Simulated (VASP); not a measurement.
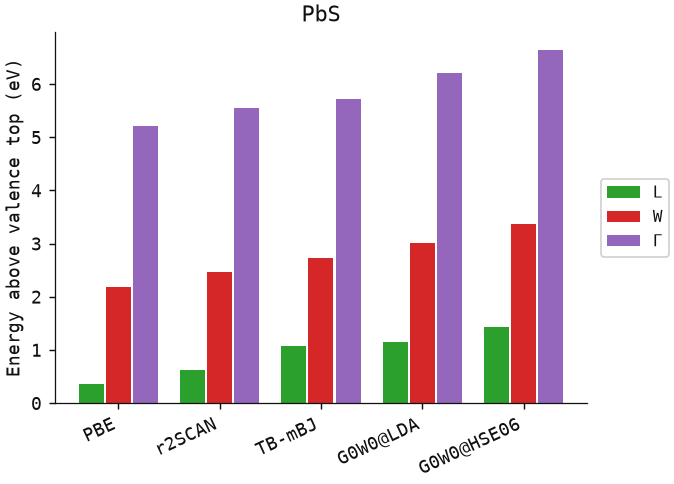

Lowest conduction level at each named k point, counted from the valence-band top at L, by several methods on one cell of rocksalt PbS, space group Fm-3m, 2 atoms in the primitive cell; cubic a = 5.931 Å. All runs are without spin-orbit coupling and carry no moments.

How do the methods rank at L?

From low to high: PBE 0.36, r2SCAN 0.62, TB-mBJ 1.08, G0W0@LDA 1.15, G0W0@HSE06 1.43 eV. Too close to rank are TB-mBJ against G0W0@LDA (different potentials, meshes and cutoffs).

Do the methods agree on which of these conduction levels is lowest?

Yes: all put it at L.

| method | program | L (eV) | W (eV) | Γ (eV) |
| --- | --- | --- | --- | --- |
| PBE | VASP | 0.36 | 2.19 | 5.21 |
| r2SCAN | VASP | 0.62 | 2.46 | 5.55 |
| TB-mBJ | VASP | 1.08 | 2.73 | 5.72 |
| G0W0@LDA | VASP | 1.15 | 3.01 | 6.21 |
| G0W0@HSE06 | VASP | 1.43 | 3.37 | 6.64 |

Settings. PBE: VASP PAW PBE potentials, release 64 (Pb_d, S), 8×8×8 k mesh, 520 eV cutoff, Gaussian smearing of 0.02 eV (VASP 6.6.1). r2SCAN: VASP PAW PBE potentials, release 64 (Pb_d, S), 8×8×8 k mesh, 520 eV cutoff, Gaussian smearing of 0.02 eV (VASP). TB-mBJ: VASP PAW PBE potentials, release 64 (Pb_d, S), 8×8×8 k mesh, 520 eV cutoff, Gaussian smearing of 0.02 eV (VASP). G0W0@LDA: LDA, VASP PAW LDA potentials, release 64 (Pb_d_GW, S_GW), 4×4×4 k mesh, 450 eV cutoff, Gaussian smearing of 0.01 eV (VASP), G0W0 with GW iterations 1, cutoff of the response function 100 eV, frequency points 50 and empty bands 118. G0W0@HSE06: HSE06, VASP PAW PBE potentials, release 64 (Pb_d_GW, S_GW), 4×4×4 k mesh, 450 eV cutoff, Gaussian smearing of 0.01 eV (VASP 6.6.1), G0W0 with GW iterations 1, cutoff of the response function 100 eV, frequency points 50 and empty bands 118.

These are five of the 9 methods that were run on this cell. The cell was derived from a database entry in an earlier step, so it needn't be the measured one. Spin-orbit coupling is left out, which matters for Pb. r2SCAN, TB-mBJ and G0W0@HSE06: the PAW data sets were made with another functional. G0W0@LDA and G0W0@HSE06: screening cutoff and mesh are small and nothing is extrapolated, so the quasiparticle values aren't converged. TB-mBJ: this is a model potential built to give gaps, with no total energy. G0W0@LDA: the k mesh is coarse, so the values aren't converged. G0W0@HSE06: the k mesh is coarse, so the values aren't converged, least of all with exact exchange. The GW values are at finite bands, cutoffs and mesh, short of the basis limit.

Cost: 5 timed runs behind this (inputs of 2 atoms) needed 27 s to 25 min of wall time each (median 87 s), on one MPI rank of AMD EPYC 9R45 (Zen 5) or Intel Xeon 6975P-C (Granite Rapids). For example: PBE band structure, 27 s; TB-mBJ band structure, 64 s; r2SCAN band structure, 87 s. Launch command: `mpirun -np 1 vasp_std > vasp.out`. This isn't a like-for-like benchmark. The hosts were shared, so the times are rough.

A closer look at the VASP input:

There is a warning in the output of some of the VASP runs behind these results:

```
Automatic setting of frequency mesh for GW failed. Frequency mesh
properly not suitable for determining QP energies. Consider
increasing number of kpoints.
```

The frequency grid is too coarse. The warning speaks of k-points, but it appears when OMEGAMAX/NOMEGA is more than about half the Kohn–Sham gap, and a denser frequency grid ends it on the same k mesh.

Each run in the table below was done again with the change shown and all else as before, and then once more to test whether that is enough. The warning no longer appears. No other runs are compared here.

| run | change | quantity | first run | second run | third run |
| --- | --- | --- | --- | --- | --- |
| PbS, LDA, 4×4×4 mesh | NOMEGA 50 → 320, OMEGAMAX default → 30, then NOMEGA 480 | quasiparticle gap (eV) | 1.15 | 0.52 | 0.52 |
| PbS, HSE06, 4×4×4 mesh | NOMEGA 50 → 96, OMEGAMAX default → 30, then NOMEGA 192 | quasiparticle gap (eV) | 1.43 | 0.85 | 0.83 |

The first change moves the values by up to 0.63 eV, and the next by up to 0.02 eV, which is a guide to the uncertainty that this setting still leaves. The k mesh, the bands and the response cutoff are unchanged, so this says nothing about their convergence.

All runs used VASP 6.6.1, the later ones in a build with local bug fixes that don't change this comparison. The second runs took 164 s to 58 min each on one core of an Intel Xeon, on a shared host.
